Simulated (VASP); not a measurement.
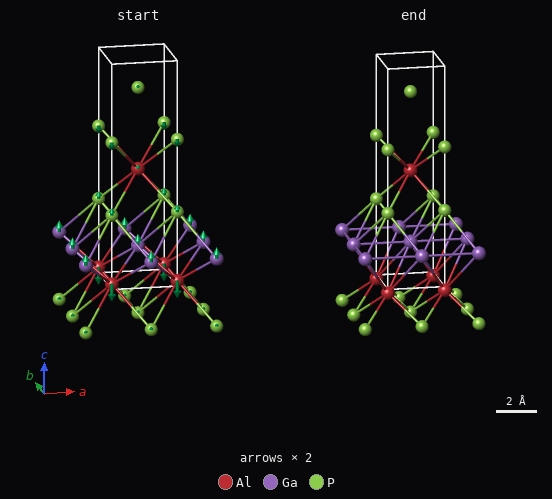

The structure of a crystal of Al2GaP3 (a generated structure, set up in P4mm) before (left) and after (right) a relaxation, at one scale. The green arrows give the displacements (the part carried along by the change of the cell is left out), 2 times their true length.

The picture is a ball-and-stick view of the cell of the calculation, seen slightly off an axis.

The run lets cell and atoms move.

Theory: Kohn-Sham DFT of a periodic cell, PBE, VASP PAW PBE potentials, recommended (VASP 6.6.1).

Input file:
```
SYSTEM = Al2GaP3
ALGO = Fast
EDIFF = 1E-4
EDIFFG = -0.08
ENCUT = 520
GGA = PE
IBRION = 2
ISIF = 3
ISMEAR = 0
LASPH = .True.
LCHARG = .False.
LREAL = .False.
LWAVE = .False.
NELM = 60
NSW = 24
PREC = Normal
SIGMA = 0.15
```

Command:
```bash
cat potpaw_PBE.64/Al/POTCAR potpaw_PBE.64/Ga_d/POTCAR potpaw_PBE.64/P/POTCAR > POTCAR
mpirun -np 1 vasp_std > vasp.out
```

Question: Describe what moved and what it gained.

Answer: The atom that moves furthest relative to the cell is an Al atom (0.46 Å along −c). By element the largest moves are Al 0.46 Å, Ga 0.30 Å, P 0.21 Å. The drawn cell changes as follows: a = b 3.364 → 2.921 Å (−13.2 %), c 11.745 → 11.492 Å (−2.2 %); the volume changes by −26.2 %. Some distances before and after: Al–P 3.120 → 2.519 Å, Al–P 3.033 → 2.568 Å, P–P 3.364 → 2.921 Å, Ga–Ga 3.364 → 2.921 Å. The space group stays P4mm (No. 99). The energy falls by 3.196 eV per cell of the calculation in 16 geometry steps. The largest force component goes from 1.3 to 0.061 eV/Å. Pressure: −13.26 GPa at the start and 0.30 GPa at the end. The volume changes by over a tenth within one run on a fixed set of plane waves, so the end point should be relaxed again from the new cell. It ran on 1 thread of Intel(R) Xeon(R) Platinum 8488C (Sapphire Rapids) (shared host).

Limits of the set-up: layers or molecules are held without a dispersion correction, so any spacing between them is unreliable.

Timing: the PBE cell relaxation behind this (6 atoms in its input) needed 2.3 min of wall time on one MPI rank of Intel Xeon Platinum 8488C (Sapphire Rapids). The machine was shared with other jobs.

Refining the calculation:

There is a warning in the output of the VASP run above:

```
Your highest band is occupied at some k-points! Unless you are
performing a calculation for an insulator or semiconductor, without
unoccupied bands, you have included TOO FEW BANDS!! Please increase
the parameter NBANDS in file INCAR to ensure that the highest band
is unoccupied at all k-points. It is always recommended to include
a few unoccupied bands to accelerate the convergence of
molecular-dynamics runs (even for insulators or semiconductors),
since the presence of unoccupied bands improves wavefunction
prediction and helps to suppress 'band-crossings'.
```

With 21 bands the highest one wasn't always empty. A run without an empty band can't tell whether further states should be occupied, and if they should, its results are off.

So the calculation was run again with this line in the INCAR, and nothing else changed:

```
NBANDS = 30
```

The warning no longer appears.

|  | first run | second run |
| --- | --- | --- |
| relaxed length of the first cell vector (Å) | 2.921 | 2.919 |

Here the values hardly move, which could only be known by checking. The table's cell vectors are those of the input file, which needn't be the axes named or drawn above.

Both runs used VASP 6.6.1, the later one in a build with local bug fixes that don't change this comparison. The second took 173 s on one core of an Intel Xeon Platinum 8375C, on a shared host.
